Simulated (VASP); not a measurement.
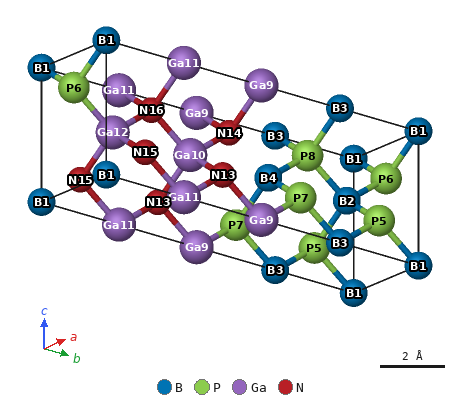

Starting structure of an interface cell of composition GaBPN. Style: ball-and-stick. Shown: the cell of the calculation, reduced to other axes, from a free direction. Lengths and directions refer to the drawn axes.

The run lets the atoms and part of the cell move.

Method: Kohn-Sham DFT of a periodic cell, LDA, VASP PAW LDA potentials, recommended in VASP.

Input file:
```
SYSTEM = GaBPN
  PREC = Accurate
  ENCUT = 220
  EDIFF = 1E-6
  ISMEAR = 0
  SIGMA = 0.05
  LREAL = .False.
  LASPH = .True.
  NELM = 60
  ALGO = Fast
  ISIF = 3
  LWAVE = .False.
  LCHARG = .False.
  IBRION = 2
  NSW = 60
  EDIFFG = -0.02
  LATTICE_CONSTRAINTS = .FALSE. .FALSE. .TRUE.
  KPAR = 2
```

Launched with:
```bash
cat potpaw_LDA.64/B/POTCAR potpaw_LDA.64/P/POTCAR potpaw_LDA.64/Ga_d/POTCAR potpaw_LDA.64/N/POTCAR > POTCAR
mpirun -np 8 vasp_std > vasp.out
```

The structure:
```
CELL_PARAMETERS angstrom
3.19582 0.00000 0.00000
0.00000 4.51957 0.00000
0.00000 0.00000 12.78341
ATOMIC_POSITIONS crystal
B 0.00000 0.00000 0.00000
B 0.50000 0.50000 0.12576
B 0.00000 0.00000 0.25153
B 0.50000 0.50000 0.37729
P 0.00000 0.25000 0.12576
P 0.50000 0.75000 0.00000
P 0.00000 0.25000 0.37729
P 0.50000 0.75000 0.25153
Ga 0.00000 0.00000 0.50306
Ga 0.50000 0.50000 0.62729
Ga 0.00000 0.00000 0.75153
Ga 0.50000 0.50000 0.87576
N 0.00000 0.25000 0.62729
N 0.50000 0.75000 0.50306
N 0.00000 0.25000 0.87576
N 0.50000 0.75000 0.75153
```

Where does the relaxation end?

The largest moves relative to the cell, 0.26 Å, are those of Ga10 and Ga11. Ga10 goes roughly along −c. By element the largest moves are Ga 0.26 Å, P 0.25 Å, B 0.23 Å, N 0.18 Å. The volume changes by −8.0 %, with a unchanged at 3.196 Å, b 12.783 → 11.761 Å (−8.0 %), c unchanged at 4.520 Å. Some distances before and after: B4–N14 1.965 → 1.536 Å, B1–N15 1.949 → 1.536 Å, P6–Ga12 1.949 → 2.240 Å, P7–Ga9 1.965 → 2.240 Å. New near contacts form, among them: B1–N15 (1.95 → 1.54 Å), B4–N14 (1.97 → 1.54 Å). Among the angles between lasting bonds that change: B3–P7–Ga9 109.8° → 95.3°, B2–P6–Ga12 109.5° → 95.3°, P7–Ga9–N13 109.5° → 96.7°. Over 21 geometry steps the energy falls by 5.808 eV per cell of the calculation. Largest force component: 5.8 eV/Å at the start, 0.018 eV/Å at the end. The pressure goes from −43.68 to −25.96 GPa.

The end point in the same view:

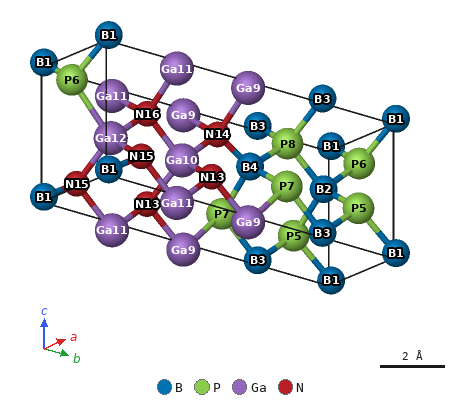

The LDA cell relaxation behind this (16 atoms in its input) took 55 s (wall time) on 8 MPI ranks of AMD EPYC 7R13 (Zen 3). The host was shared with other jobs.

A closer look at the VASP input:

A setting needs another look in the VASP run above. ENCUT = 220 eV lies below the default cutoff (ENMAX) of the N potential. An incomplete basis shows most in the stress, where it acts as a false pressure (Pulay stress), and so also in a relaxed cell. The usual choice for stresses is about 1.3 times the largest ENMAX.

So the calculation was run again with this line in the INCAR, and nothing else changed:

```
ENCUT = 520
```

|  | first run | second run |
| --- | --- | --- |
| relaxed volume per atom (Å³) | 10.62 | 11.40 |
| relaxed length of the third cell vector (Å) | 11.761 | 12.626 |
| gap on the k mesh (eV) | 1.17 | 1.39 |

With the change the relaxed volume per atom grows by 0.78 Å³ (7.3 %) and the gap rises by 0.22 eV. As far as this setting goes, the second run's values are the better ones. The other settings and the input cell are as before, and weren't tested. The table's cell vectors are those of the input file, which needn't be the axes named or drawn above. Both runs hold part of the cell fixed (LATTICE_CONSTRAINTS).

Both runs used VASP 6.6.1, the later one in a build with local bug fixes that don't change this comparison. The second took 14 min on one core of an Intel Xeon Platinum 8259CL, on a shared host.
